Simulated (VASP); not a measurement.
# Sb: workfunction calculation (part 2 of 2)

The same run, continued: Sb (slab, 7 atoms in the cell); Kohn-Sham DFT of a periodic cell, PBE, VASP PAW PBE potentials, recommended, no spin polarisation (VASP 6.6.1); cutoff 520 eV, 9×9×1 k-mesh, Gaussian smearing of 0.05 eV. The structure derives from an entry of the Crystallography Open Database. It belongs to a series of runs on one base structure; here: the (0 0 1) slab of Sb, cut from the database cell, not relaxed.

Geometry of the input (Å; fractional positions):
```
3.3690  -0.0000  0.0000
-1.6845  2.9176  0.0000
0.0000  0.0000  30.9900
Sb 0.6667  0.3333  0.2420
Sb 0.3333  0.6667  0.3280
Sb 0.6667  0.3333  0.4140
Sb 0.3333  0.6667  0.5000
Sb 0.6667  0.3333  0.5860
Sb 0.3333  0.6667  0.6720
Sb 0.6667  0.3333  0.7580
```

**Parts of OUTCAR, continued**
```
   AEXX    =    0.0000 exact exchange contribution
   IVDW    =     0    specifies the selected vdW correction
   LEPSILON=     F    determine dielectric tensor
   LRPA    =     F    only Hartree local field effects (RPA)
 non-spin polarized calculation
 Gauss-broadening in eV      SIGMA  =   0.05
  energy-cutoff  :      520.00
  volume of cell :      304.62
 maximum number of plane-waves:      8251
 NGX is ok and might be reduce to    28
   NGX = 13   NGY = 13   NGZ =115

 number of electron      35.0000000 magnetization

 dipolmoment           0.000000      0.000000      0.000000 electrons x Angstroem

 Free energy of the ion-electron system (eV)
  ---------------------------------------------------
  ext. energy  EPLUGINS =         0.00000000
  ---------------------------------------------------
  free energy    TOTEN  =       -26.58845956 eV

  energy without entropy =      -26.58231267  energy(sigma->0) =      -26.58538611

 E-fermi :   3.8443     XC(G=0):  -6.7529

 val. band max:        3.8358911158   @ k =   0.2222   0.2222   0.0000
 cond. band min:       3.8867468505   @ k =   0.4444   0.0000   0.0000
 fundamental gap:      0.0508557348
 Fermi energy:         3.8443083158

 k-point     1 :       0.0000    0.0000    0.0000
  band No.  band energies     occupation
      1      -9.3531      2.00000
      2      -9.0462      2.00000
      3      -8.5574      2.00000
      4      -7.8926      2.00000
      5      -7.1192      2.00000
      6      -6.2518      2.00000
      7      -5.5186      2.00000
      8      -1.7669      2.00000
      9      -0.5867      2.00000
     10       0.9451      2.00000
     11       2.6771      2.00000
     12       4.4997      0.00000
     13       6.2580      0.00000
     14       7.1133      0.00000
     15       7.1133      0.00000
     16       7.3513      0.00000
     17       7.3513      0.00000
     18       7.4397      0.00000
     19       7.6228      0.00000
     20       7.6960      0.00000
     21       7.6960      0.00000

 k-point     2 :       0.1111    0.0000    0.0000
  band No.  band energies     occupation
      1      -9.1363      2.00000
      2      -8.8300      2.00000
      3      -8.3425      2.00000
      4      -7.6800      2.00000
      5      -6.9109      2.00000
      6      -6.0508      2.00000
      7      -5.3279      2.00000
      8      -1.5469      2.00000
      9      -0.3836      2.00000
     10       1.1223      2.00000
     11       2.8142      2.00000
     12       4.5699      0.00000
     13       5.2447      0.00000
     14       5.5308      0.00000
     15       5.9685      0.00000
     16       6.2200      0.00000
     17       6.3964      0.00000
     18       6.5447      0.00000
     19       6.6699      0.00000
     20       7.0834      0.00000
     21       7.1461      0.00000

 k-point     3 :       0.2222    0.0000    0.0000
  band No.  band energies     occupation
      1      -8.4911      2.00000
      2      -8.1874      2.00000
      3      -7.7051      2.00000
      4      -7.0516      2.00000
      5      -6.2987      2.00000
      6      -5.4675      2.00000
      7      -4.7851      2.00000
      8      -0.9067      2.00000
      9       0.1631      2.00000
     10       1.4422      2.00000
     11       2.4192      2.00000
     12       2.5645      2.00000
     13       2.8955      2.00000
     14       3.4247      2.00000
     15       3.8339      1.23128
     16       4.2888      0.00000
     17       4.8473      0.00000
     18       5.2961      0.00000
     19       5.4506      0.00000
     20       5.5106      0.00000
     21       5.5979      0.00000

 k-point     4 :       0.3333    0.0000    0.0000
  band No.  band energies     occupation
      1      -7.4460      2.00000
      2      -7.1498      2.00000
      3      -6.6827      2.00000
      4      -6.0564      2.00000
      5      -5.3551      2.00000
      6      -4.6215      2.00000
      7      -4.0841      2.00000
      8      -0.3417      2.00000
      9      -0.2810      2.00000
     10       0.1987      2.00000
     11       0.2791      2.00000
     12       0.8860      2.00000
     13       1.2836      2.00000
     14       1.8053      2.00000
     15       2.2802      2.00000
     16       3.0013      2.00000
     17       3.0674      2.00000
     18       4.4412      0.00000
     19       4.5017      0.00000
     20       4.7550      0.00000
     21       5.2390      0.00000

 k-point     5 :       0.4444    0.0000    0.0000
  band No.  band energies     occupation
      1      -6.1599      2.00000
      2      -5.8891      2.00000
      3      -5.4767      2.00000
      4      -4.9607      2.00000
      5      -4.4970      2.00000
      6      -4.1969      2.00000
      7      -4.1566      2.00000
      8      -1.5938      2.00000
      9      -1.5372      2.00000
     10      -1.0604      2.00000
     11      -0.9745      2.00000
     12      -0.4339      2.00000
     13       0.2869      2.00000
     14       0.9753      2.00000
     15       1.5176      2.00000
     16       2.6463      2.00000
     17       3.8867      0.23001
     18       3.9881      0.00005
     19       4.3063      0.00000
     20       4.3823      0.00000
     21       4.7972      0.00000

 [... the levels of 6 k-points are left out ...]

 k-point    12 :       0.3333    0.3333    0.0000
  band No.  band energies     occupation
      1      -4.5821      2.00000
      2      -4.5469      2.00000
      3      -4.4443      2.00000
      4      -4.3771      2.00000
      5      -4.3163      2.00000
      6      -4.0099      2.00000
      7      -3.9912      2.00000
      8      -0.8492      2.00000
      9      -0.5767      2.00000
     10      -0.5368      2.00000
     11      -0.5257      2.00000
     12      -0.0569      2.00000
     13      -0.0077      2.00000
     14       0.1949      2.00000
     15       0.5827      2.00000
     16       0.8184      2.00000
     17       1.0941      2.00000
     18       1.2952      2.00000
     19       1.5483      2.00000
     20       2.0440      2.00000
     21       2.6181      2.00000

------------------------ aborting loop because EDIFF is reached ----------------------------------------

  FORCE on cell =-STRESS in cart. coord.  units (eV):
  Direction    XX          YY          ZZ          XY          YZ          ZX
  --------------------------------------------------------------------------------------
  -------------------------------------------------------------------------------------
  Total        2.2774882      2.2774882      0.0343509      0.0000000     -0.0000000      0.0000000
  in kB       11.9787759     11.9787759      0.1806733      0.0000000     -0.0000000      0.0000000
  external PRESSURE =       8.0460750 kB  Pullay stress =       0.0000000 kB

 VOLUME and BASIS-vectors are now :
 -----------------------------------------------------------------------------
  energy-cutoff  :      520.00
  volume of cell :      304.62
      direct lattice vectors                 reciprocal lattice vectors
     3.369000179  0.000000000  0.000000000     0.296823968  0.171371398  0.000000000
    -1.684500090  2.917639741  0.000000000     0.000000000  0.342742795  0.000000000
     0.000000000  0.000000000 30.990000000     0.000000000  0.000000000  0.032268474

 POSITION                                       TOTAL-FORCE (eV/Angst)
 -----------------------------------------------------------------------------------
      1.68450      0.97255      7.50000         0.000000     -0.000000      0.268899
      0.00000      1.94509     10.16500        -0.000000     -0.000000     -0.508103
      1.68450      0.97255     12.83000         0.000000      0.000000      0.203931
      0.00000      1.94509     15.49500         0.000000     -0.000000      0.000000
      1.68450      0.97255     18.16000        -0.000000     -0.000000     -0.203931
      0.00000      1.94509     20.82500         0.000000      0.000000      0.508103
      1.68450      0.97255     23.49000        -0.000000     -0.000000     -0.268899
 -----------------------------------------------------------------------------------
    total drift:                                0.000000     -0.000000      0.000000

  FREE ENERGIE OF THE ION-ELECTRON SYSTEM (eV)
  ---------------------------------------------------
  free  energy   TOTEN  =       -26.5884595603 eV

  energy  without entropy=      -26.5823126688  energy(sigma->0) =      -26.58538611

 vacuum level on the upper side and lower side of the slab         7.829         7.829
```

**CONTCAR**
```
Sb
   1.00000000000000
     3.3690001795000000    0.0000000000000000    0.0000000000000000
    -1.6845000897000000    2.9176397407999999    0.0000000000000000
     0.0000000000000000    0.0000000000000000   30.9899999999999984
  Sb
     7
Direct
     0.6666666667000030    0.3333333333999988    0.2420135528000031
     0.3333333332999970    0.6666666666000012    0.3280090351999974
     0.6666666667000030    0.3333333333999988    0.4140045175999987
     0.3333333332999970    0.6666666666000012    0.5000000000000000
     0.6666666667000030    0.3333333333999988    0.5859954824000013
     0.3333333332999970    0.6666666666000012    0.6719909648000026
     0.6666666667000030    0.3333333333999988    0.7579864471999969

  0.00000000E+00  0.00000000E+00  0.00000000E+00
  0.00000000E+00  0.00000000E+00  0.00000000E+00
  0.00000000E+00  0.00000000E+00  0.00000000E+00
  0.00000000E+00  0.00000000E+00  0.00000000E+00
  0.00000000E+00  0.00000000E+00  0.00000000E+00
  0.00000000E+00  0.00000000E+00  0.00000000E+00
  0.00000000E+00  0.00000000E+00  0.00000000E+00
```

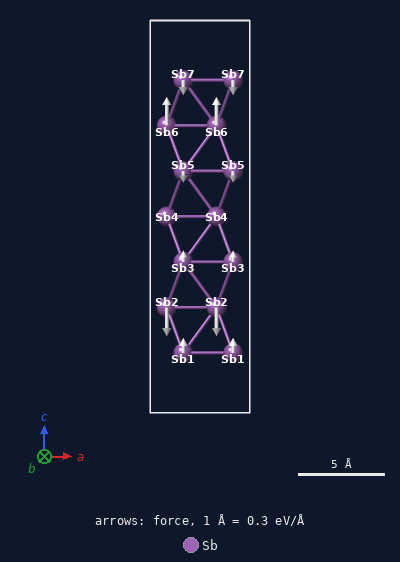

*Forces on the atoms as white arrows (ball-and-stick view of the 2 × 1 repeat of the cell, with the vacuum cut short, along the b axis; atoms are numbered from 1 in the order of the input).*

The largest act on Sb2, Sb6 (0.51 eV/Å); Sb1, Sb7 (0.27 eV/Å); Sb3, Sb5 (0.20 eV/Å). The geometry is not a stationary point of this energy.

**Key numbers**

- outcome: converged
- electrons treated: 35
- free energy: −26.5885 eV
- Fermi energy: 3.844 eV
- gap on the k-point mesh: none (metallic)
- largest force (length of the vector): 0.508 eV/Å
- wall time: 4.1 min
- peak memory: 0.45 GiB

Hardware: one MPI rank of Intel Xeon Platinum 8259CL (Skylake/Cascade Lake). The host was shared with other jobs.

Checking the settings:

There is a warning in the output of the VASP run above:

```
Your highest band is occupied at some k-points! Unless you are
performing a calculation for an insulator or semiconductor, without
unoccupied bands, you have included TOO FEW BANDS!! Please increase
the parameter NBANDS in file INCAR to ensure that the highest band
is unoccupied at all k-points. It is always recommended to include
a few unoccupied bands to accelerate the convergence of
molecular-dynamics runs (even for insulators or semiconductors),
since the presence of unoccupied bands improves wavefunction
prediction and helps to suppress 'band-crossings'.
```

With 21 bands the highest one wasn't always empty. A run without an empty band can't tell whether further states should be occupied, and if they should, its results are off.

The run was repeated with this line in the INCAR, all else as before:

```
NBANDS = 30
```

The warning no longer appears.

|  | first run | second run |
| --- | --- | --- |
| energy per atom, σ → 0 (eV) | -3.7979 | -3.8166 |
| pressure (GPa) | 0.80 | 0.72 |
| largest force on an atom (eV/Å) | 0.508 | 0.376 |

With the change the energy per atom falls by 0.0187 eV and the largest force falls by 0.132 eV/Å. As far as this setting goes, the second run's values are the better ones. The other settings and the input cell are as before, and weren't tested.

Both runs used VASP 6.6.1, the later one in a build with local bug fixes that don't change this comparison. The second took 180 s on one core of an Intel Xeon 6975P-C, on a shared host.

Launch command:

```sh
cat potpaw_PBE.64/Sb/POTCAR > POTCAR
mpirun -np 1 vasp_std > vasp.out
```
